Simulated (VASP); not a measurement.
**NiO: band edges, masses and strain**

Wanted: where the band edges of NiO lie, how heavy the carriers are and how strain moves the gap. The start is a cell from a database of measured crystal structures.

Main program and level: VASP 6.6.1; PBE, spin-polarised from a ferromagnetic start; plane waves and PAW (Ni, O).

### Step 1. The starting structure

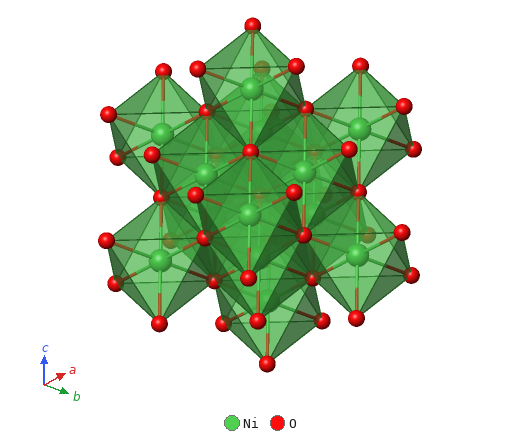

The starting structure, seen from a free direction (nickel green, oxygen red). This picture shows the conventional cell, with its axes. Some periodic images of atoms are drawn too.

Coordinates:

```cif
data_structure
_symmetry_space_group_name_H-M 'P 1'
_symmetry_Int_Tables_number 1
_cell_length_a 2.9499
_cell_length_b 2.9499
_cell_length_c 2.9499
_cell_angle_alpha 60.000
_cell_angle_beta 60.000
_cell_angle_gamma 60.000
_cell_volume 18.15
loop_
_atom_site_label
_atom_site_type_symbol
_atom_site_fract_x
_atom_site_fract_y
_atom_site_fract_z
_atom_site_occupancy
Ni1 Ni 0.00000 0.00000 0.00000 1
O2 O 0.50000 0.50000 0.50000 1
```

### Step 2. Relaxation of the atoms

The cell is kept as given; the atoms are relaxed first, so that no residual force shifts the band edges.

File INCAR:

```
SYSTEM = NiO
PREC = Accurate
ENCUT = 520
EDIFF = 1E-06
NELM = 100
ISMEAR = 0
SIGMA = 0.02
LREAL = .FALSE.
ALGO = Normal
GGA = PE
NBANDS = 17
ISPIN = 2
MAGMOM = 2 1
LMAXMIX = 4
LORBIT = 11
LWAVE = .FALSE.
LCHARG = .FALSE.
KPAR = 4
IBRION = 2
NSW = 40
ISIF = 2
EDIFFG = -0.005
```

File POSCAR:

```
NiO
1.0
    0.0000000000      2.0859020000      2.0859020000
    2.0859020000      0.0000000000      2.0859020000
    2.0859020000      2.0859020000      0.0000000000
Ni O
1 1
Direct
    0.0000000000      0.0000000000      0.0000000000
    0.5000000000      0.5000000000      0.5000000000
```

File KPOINTS:

```
Automatic mesh
0
Gamma
12 12 12
0 0 0
```

Potentials, in the order of the species: Ni and O (PBE family, release 64).

Run with:

```sh
mpirun -np 4 vasp_std
```

Output:

```text
[banner, memory and clock lines left out]
running    4 mpi-ranks, on    1 nodes
 distrk:  each k-point on    1 cores,    4 groups
 distr:  one band on    1 cores,    1 groups

 POSCAR found type information on POSCAR NiO
 POSCAR found :  2 types and       2 ions
 LDA part: xc-table for (Slater+PW92), standard interpolation
 POSCAR, INCAR and KPOINTS ok, starting setup
 FFT: planning ... GRIDC
 FFT: planning ... GRID_SOFT
 FFT: planning ... GRID
 WAVECAR not read
 entering main loop
       N       E                     dE             d eps       ncg     rms          rms(c)
DAV:   1     0.777055594046E+02    0.77706E+02   -0.75978E+03  5208   0.118E+03
DAV:   2    -0.905050912830E+01   -0.86756E+02   -0.76090E+02  5228   0.240E+02
DAV:   3    -0.134404622169E+02   -0.43900E+01   -0.42562E+01  5839   0.568E+01
DAV:   4    -0.134783625605E+02   -0.37900E-01   -0.37883E-01  6003   0.515E+00
DAV:   5    -0.134790024778E+02   -0.63992E-03   -0.63986E-03  5971   0.676E-01    0.156E+01
DAV:   6    -0.125495426980E+02    0.92946E+00   -0.13074E+01  5771   0.671E+01    0.185E+01
DAV:   7    -0.114213422584E+02    0.11282E+01   -0.45629E+00  5883   0.528E+01    0.597E+00
DAV:   8    -0.113841627656E+02    0.37179E-01   -0.29822E-01  6450   0.702E+00    0.327E+00
DAV:   9    -0.113785301090E+02    0.56327E-02   -0.21841E-02  7022   0.200E+00    0.997E-01
DAV:  10    -0.113783556000E+02    0.17451E-03   -0.35021E-03  5890   0.901E-01    0.176E-01
DAV:  11    -0.113784962126E+02   -0.14061E-03   -0.19799E-04  6165   0.198E-01    0.101E-01
DAV:  12    -0.113785368684E+02   -0.40656E-04   -0.57082E-05  6431   0.149E-01    0.458E-02
DAV:  13    -0.113785629165E+02   -0.26048E-04   -0.46854E-05  6140   0.128E-01    0.546E-02
DAV:  14    -0.113785670086E+02   -0.40921E-05   -0.67318E-06  5767   0.233E-02    0.537E-02
DAV:  15    -0.113785996155E+02   -0.32607E-04   -0.25361E-05  5636   0.113E-01    0.656E-02
DAV:  16    -0.113784262397E+02    0.17338E-03   -0.54256E-04  5684   0.538E-01    0.966E-02
DAV:  17    -0.113785308374E+02   -0.10460E-03   -0.14589E-04  5618   0.286E-01    0.387E-02
DAV:  18    -0.113785581584E+02   -0.27321E-04   -0.41605E-05  5750   0.142E-01    0.296E-02
DAV:  19    -0.113785909423E+02   -0.32784E-04   -0.40531E-05  6461   0.134E-01    0.368E-02
DAV:  20    -0.113786033793E+02   -0.12437E-04   -0.80786E-06  6593   0.477E-02    0.376E-02
DAV:  21    -0.113786315594E+02   -0.28180E-04   -0.28975E-05  5840   0.124E-01    0.344E-02
DAV:  22    -0.113786429060E+02   -0.11347E-04   -0.11702E-05  6616   0.625E-02    0.298E-02
DAV:  23    -0.113786587678E+02   -0.15862E-04   -0.20646E-05  5846   0.105E-01    0.216E-02
DAV:  24    -0.113786519600E+02    0.68078E-05   -0.63667E-06  5632   0.516E-02    0.233E-02
DAV:  25    -0.113786653869E+02   -0.13427E-04   -0.20393E-05  5760   0.109E-01    0.146E-02
DAV:  26    -0.113786708628E+02   -0.54759E-05   -0.16499E-05  6429   0.846E-02    0.690E-03
DAV:  27    -0.113786716843E+02   -0.82151E-06   -0.27461E-06  4491   0.181E-02
   1 F= -.11378672E+02 E0= -.11378458E+02  d E =-.113787E+02  mag=     1.5009
 curvature:   0.00 expect dE= 0.000E+00 dE for cont linesearch  0.000E+00
 trial: gam= 0.00000 g(F)=  0.147E-64 g(S)=  0.000E+00 ort = 0.000E+00 (trialstep = 0.100E+01)
 search vector abs. value=  0.100E-09
 reached required accuracy - stopping structural energy minimisation
```

Run time: 33 s. Hardware: 4 MPI ranks of AMD EPYC 7R43, shared host; peak memory 0.52 GiB.

The logs omit lines about the potential files and the build; timing stands in the text.

From OUTCAR (step 2):

```text
ion  position               nearest neighbor table
   1  0.000  0.000  0.000-   2 2.09   2 2.09   2 2.09   2 2.09   2 2.09   2 2.09
   2  0.500  0.500  0.500-   1 2.09   1 2.09   1 2.09   1 2.09   1 2.09   1 2.09

  LATTYP: Found a face centered cubic cell.
 ALAT       =     4.1718040000

 Subroutine GETGRP returns: Found 48 space group operations
 (whereof 48 operations were pure point group operations)

The static configuration has the point symmetry O_h .

 Found     72 irreducible k-points:

   k-points           NKPTS =     72   k-points in BZ     NKDIM =     72   number of bands    NBANDS=     17

   dimension x,y,z NGX =    24 NGY =   24 NGZ =   24
   dimension x,y,z NGXF=    48 NGYF=   48 NGZF=   48

   ENCUT  =  520.0 eV  38.22 Ry    6.18 a.u.   5.48  5.48  5.48*2*pi/ulx,y,z

   NELECT =      16.0000    total number of electrons

 k-points in reciprocal lattice and weights: Automatic mesh
   0.00000000  0.00000000  0.00000000       0.001
   0.08333333  0.00000000  0.00000000       0.005
   0.16666667  0.00000000  0.00000000       0.005
   0.25000000  0.00000000  0.00000000       0.005
   0.33333333  0.00000000  0.00000000       0.005
   0.41666667  0.00000000  0.00000000       0.005
   0.50000000  0.00000000  0.00000000       0.002
   0.08333333  0.08333333  0.00000000       0.003
   0.16666667  0.08333333  0.00000000       0.014
[...]
-0.33333333  0.50000000  0.16666667       0.007
  -0.25000000  0.50000000  0.25000000       0.003

 average (electrostatic) potential at core
       1 -83.7158       2 -68.2791

 E-fermi :   7.9718

 spin component 1
 k-point     1 :       0.0000    0.0000    0.0000
  band No.  band energies     occupation
    ...
      5       5.1148      1.00000
      6       5.1148      1.00000
      7       5.4096      1.00000
      8       5.4096      1.00000
      9       5.4096      1.00000
     10       9.5001      0.00000
     11      25.8169      0.00000
     12      26.9129      0.00000
     13      26.9129      0.00000
     14      26.9129      0.00000
    ...

 k-point     2 :       0.0833    0.0000    0.0000
  band No.  band energies     occupation
    ...
      5       5.4140      1.00000
      6       5.4140      1.00000
      7       5.6423      1.00000
      8       5.8409      1.00000
      9       5.8409      1.00000
     10       9.9906      0.00000
     11      24.1685      0.00000
     12      26.6588      0.00000
     13      26.6588      0.00000
     14      27.7502      0.00000
    ...

 k-point     3 :       0.1667    0.0000    0.0000
  band No.  band energies     occupation
    ...
      5       5.5536      1.00000
      6       5.5536      1.00000
      7       5.8600      1.00000
      8       6.6134      1.00000
      9       6.6134      1.00000
     10      11.0651      0.00000
     11      22.0315      0.00000
     12      25.6738      0.00000
     13      25.6738      0.00000
     14      28.1492      0.00000
    ...

 k-point     4 :       0.2500    0.0000    0.0000
  band No.  band energies     occupation
    ...
      5       5.7412      1.00000
      6       5.7412      1.00000
      7       6.0803      1.00000
      8       7.3157      1.00000
      9       7.3157      1.00000
     10      12.2049      0.00000
     11      20.1567      0.00000
     12      24.3089      0.00000
     13      24.3089      0.00000
     14      28.4025      0.00000
    ...

 k-point     5 :       0.3333    0.0000    0.0000
  band No.  band energies     occupation
    ...
      5       5.9344      1.00000
      6       5.9344      1.00000
      7       6.3255      1.00000
      8       7.8824      1.00000
      9       7.8824      1.00000
     10      13.0725      0.00000
     11      18.7960      0.00000
     12      23.1005      0.00000
     13      23.1006      0.00000
     14      28.7319      0.00000
    ...

 k-point     6 :       0.4167    0.0000    0.0000
  band No.  band energies     occupation
    ...
      3       2.1884      1.00000
      4       2.1884      1.00000
      5       6.0801      1.00000
      6       6.0801      1.00000
      7       6.5406      1.00000
      8       8.2557      0.00000
      9       8.2557      0.00000
     10      13.4785      0.00000
     11      18.1002      0.00000
     12      22.2929      0.00000
    ...

  Total        0.3895460      0.3895460      0.3895460      0.0000000      0.0000000      0.0000000
  in kB       34.3841003     34.3841003     34.3841003      0.0000000      0.0000000      0.0000000
  external PRESSURE =      34.3841003 kB  Pullay stress =       0.0000000 kB

  energy-cutoff  :      520.00
  volume of cell :       18.15
      direct lattice vectors                 reciprocal lattice vectors
     0.000000000  2.085902000  2.085902000    -0.239704454  0.239704454  0.239704454
     2.085902000  0.000000000  2.085902000     0.239704454 -0.239704454  0.239704454
     2.085902000  2.085902000  0.000000000     0.239704454  0.239704454 -0.239704454

 POSITION                                       TOTAL-FORCE (eV/Angst)
 -----------------------------------------------------------------------------------
      0.00000      0.00000      0.00000         0.000000      0.000000      0.000000
      2.08590      2.08590      2.08590         0.000000      0.000000     -0.000000
 -----------------------------------------------------------------------------------
    total drift:                                0.000000     -0.000000     -0.000000

  FREE ENERGIE OF THE ION-ELECTRON SYSTEM (eV)
  ---------------------------------------------------
  free  energy   TOTEN  =       -11.3786716843 eV

  energy  without entropy=      -11.3782449153  energy(sigma->0) =      -11.37845830

 reached required accuracy - stopping structural energy minimisation

 total charge
# of ion       s       p       d       tot
------------------------------------------
    1        0.330   0.402   8.280   9.013
    2        1.560   3.407   0.000   4.968
--------------------------------------------------
tot          1.891   3.810   8.280  13.981

 magnetization (x)
# of ion       s       p       d       tot
------------------------------------------
    1        0.011   0.014   1.221   1.246
    2        0.025   0.195   0.000   0.221
--------------------------------------------------
tot          0.036   0.210   1.221   1.466

[... 6 further parts left out ...]
```

CONTCAR:

```
NiO
   1.00000000000000
     0.0000000000000000    2.0859019999999999    2.0859019999999999
     2.0859019999999999    0.0000000000000000    2.0859019999999999
     2.0859019999999999    2.0859019999999999    0.0000000000000000
  Ni              O
     1     1
Direct
     0.0000000000000000    0.0000000000000000    0.0000000000000000
     0.5000000000000000    0.5000000000000000    0.5000000000000000
```

The magnetic state follows from one typed start and may not be the lowest. LASPH is off, so gradient terms of the non-spherical density inside the spheres are left out; for open d or f shells this can shift gaps and moments. Oxides and halides of Ni are often magnetic insulators, and a metal at this level, without U or exact exchange, may be an artefact. The run keeps the 48 symmetry operations of its start, so it cannot find a distortion of lower symmetry.

The forces vanish from the start, and no atom moves.

Numbers from this step:

```yaml
scf_cycles: 27
electrons: 16
bands: 17
irreducible_k_points: 72
symmetry_operations: 48
free_energy_toten: -11.38 eV
energy_at_zero_smearing: -11.38 eV
fermi_energy: 7.972 eV
pressure: 3.438 GPa
moment_of_the_cell_from_the_last_line_of_the_log: 1.501 μB
metallic: yes
```

Spin moment in the PAW sphere by atom:

```csv
atom,spin moment in the PAW sphere (μB)
Ni1,1.25
O2,0.22
```

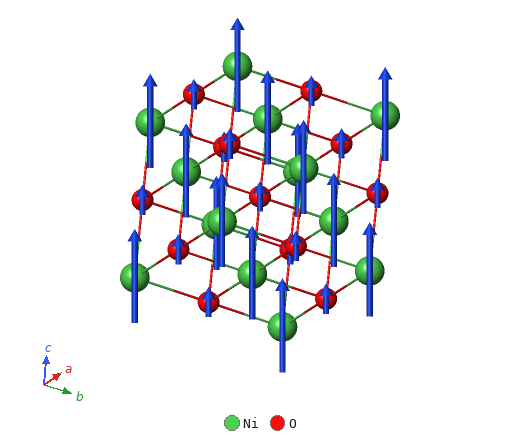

Spin moment in the PAW sphere as arrows, the longest 1.25 μB. Up and down stand for the sign. Arrows give size and sign along the axis of quantisation, drawn up and down the page. Each arrow also spans its atom, so small moments look longer than they are. Some periodic images of atoms are drawn too.

### A fault in the set-up: LASPH was left off

The input of the relaxation in step 2 doesn't set LASPH, which is off by default. Inside the PAW spheres, exchange and correlation then miss part of what the density's non-spherical shape contributes. That usually matters most for d and f shells, such as those of Ni, and VASP doesn't warn of it.

The rerun turns LASPH on. Its thresholds are tighter too, and the first input is also run with tightened thresholds, to tell their effect from the setting's. Changes to INCAR:

```diff
-EDIFF = 1E-06
+EDIFF = 1E-08
-NELM = 100
+NELM = 300
-NSW = 40
+NSW = 200
-EDIFFG = -0.005
+EDIFFG = -0.002
+LASPH = .TRUE.
```

Started by `mpirun -np 4 vasp_std`, it ends with:

```text
DAV:  17    -0.114697345369E+02   -0.68964E-07   -0.51355E-08  6423   0.446E-03    0.336E-04
DAV:  18    -0.114697345261E+02    0.10843E-07   -0.62665E-09  3183   0.784E-04    0.192E-04
DAV:  19    -0.114697345208E+02    0.52914E-08   -0.11047E-09  2667   0.541E-04
   1 F= -.11469735E+02 E0= -.11469605E+02  d E =-.114697E+02  mag=     1.6481
 curvature:   0.00 expect dE= 0.000E+00 dE for cont linesearch  0.000E+00
 trial: gam= 0.00000 g(F)=  0.241E-60 g(S)=  0.000E+00 ort = 0.000E+00 (trialstep = 0.100E+01)
 search vector abs. value=  0.100E-09
 reached required accuracy - stopping structural energy minimisation
```

Before and after:

| run | LASPH | pressure (GPa) | moment of the cell (μB) | largest atomic moment (μB) | wall time |
| --- | --- | --- | --- | --- | --- |
| first run | off | 3.44 | 1.501 | 1.246 | 33 s |
| tighter thresholds | off | 3.51 | 1.505 | 1.248 | 29 s |
| rerun | on | 4.77 | 1.648 | 1.364 | 22 s |

The first run was on 4 MPI ranks of AMD EPYC 7R43 (Zen 3), shared host. The new runs used another build of VASP 6.6.1, on 4 MPI ranks of AMD EPYC (Zen 3) in a virtual machine, shared host.

The pressure goes from 3.44 to 4.77 GPa, the moment of the cell goes from 1.501 to 1.648 μB (+9.8 %) and the largest atomic moment goes from 1.246 to 1.364 μB (+9.5 %). These values supersede the first ones. Other numbers and conclusions above still rest on the first settings, and may be off too.

[end of part 1 of 2]

[Lines on the potential files, build, host, timing and source positions are cut from VASP's logs without a mark.]

[Logs are printed without paths, hosts, clocks, repeated set-up lines and the standing remarks that a program may print on its own settings, such as how far it seeks lower states.]

[Hosts, paths, dates, database ids (printed as entryN), source tags and the programs' standing remarks are cut or masked in the printed files.]

[In band tables of VASP the shares of atoms and orbitals are scaled to a sum of 1 inside the atoms' spheres.]
